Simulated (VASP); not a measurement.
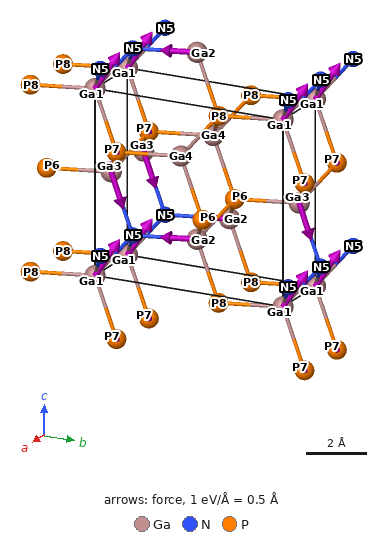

Starting geometry of crystalline Ga₄P₃N (a generated structure, set up in Cm) with the computed forces as purple arrows. A ball-and-stick model of the cell of the calculation, seen slightly off an axis.

The run lets cell and atoms move.

Method: VASP 6.6.1, Kohn-Sham DFT of a periodic cell, LDA, VASP PAW LDA potentials, recommended.

The input:
```
SYSTEM = Ga4P3N
ALGO = Normal ; EDIFF = 1E-6
EDIFFG = -0.01 ; ENCUT = 300
IBRION = 2 ; ISIF = 3
ISMEAR = 0 ; KPAR = 2
LASPH = .TRUE. ; LCHARG = .FALSE.
LREAL = .FALSE. ; LWAVE = .FALSE.
NELM = 80 ; NSW = 40
PREC = Accurate ; SIGMA = 0.02
```

Launched with:
```bash
cat potpaw_LDA.64/Ga_d/POTCAR potpaw_LDA.64/N/POTCAR potpaw_LDA.64/P/POTCAR > POTCAR
mpirun -np 2 vasp_std > vasp.out
```

What follows when this structure is relaxed?

It isn't relaxed: the largest force vector, on Ga1, is 3.15 eV/Å. The atoms end up moving mostly along the starting forces (cosine between the two patterns 0.94). Over 20 geometry steps the energy falls by 177 meV per atom. The largest force component goes from 3.1 to 0.0041 eV/Å. The pressure goes from −3.10 to 0.02 GPa. The atom that moves furthest relative to the cell is Ga2 (0.30 Å roughly along [−1 −2 0]). By element the largest moves are Ga 0.30 Å, P 0.12 Å, N 0.02 Å. The volume changes by −5.3 %, with a 3.688 → 3.636 Å (−1.4 %), b 6.388 → 6.273 Å (−1.8 %), c 6.388 → 6.258 Å (−2.0 %), α 99.6° → 100.1°. Near-neighbour distances that change, for instance: Ga2–N5 2.258 → 1.932 Å, Ga3–N5 2.258 → 1.967 Å, Ga1–N5 2.258 → 2.079 Å, Ga1–P7 2.258 → 2.380 Å. Bond angles that change, for instance: N5–Ga1–N5 109.5° → 121.9°, Ga1–N5–Ga1 109.5° → 121.9°, P6–Ga2–P8 109.5° → 98.6°. The space group stays Cm (No. 8).

The LDA cell relaxation behind this (8 atoms in its input) took 3.8 min on 2 MPI ranks of AMD EPYC 7R13 (Zen 3). The host was shared with other jobs.

A second look at the settings:

There is a fault in the input of the VASP run above. ENCUT = 300 eV lies below the default cutoff (ENMAX) of the N potential. An incomplete basis shows most in the stress, where it acts as a false pressure (Pulay stress), and so also in a relaxed cell. The usual choice for stresses is about 1.3 times the largest ENMAX.

The run was repeated with this line in the INCAR, all else as before:

```
ENCUT = 520
```

|  | first run | second run |
| --- | --- | --- |
| relaxed volume per atom (Å³) | 16.79 | 17.23 |
| relaxed length of the first cell vector (Å) | 3.636 | 3.666 |
| relaxed length of the second cell vector (Å) | 6.273 | 6.325 |
| relaxed length of the third cell vector (Å) | 6.258 | 6.317 |

With the change the relaxed volume per atom grows by 0.44 Å³ (2.6 %). As far as this setting goes, the second run's values are the better ones. The other settings and the input cell are as before, and weren't tested.

Both runs used VASP 6.6.1, the later one in a build with local bug fixes that don't change this comparison. The second took 9.8 min on one core of an Intel Xeon 6975P-C, on a shared host.
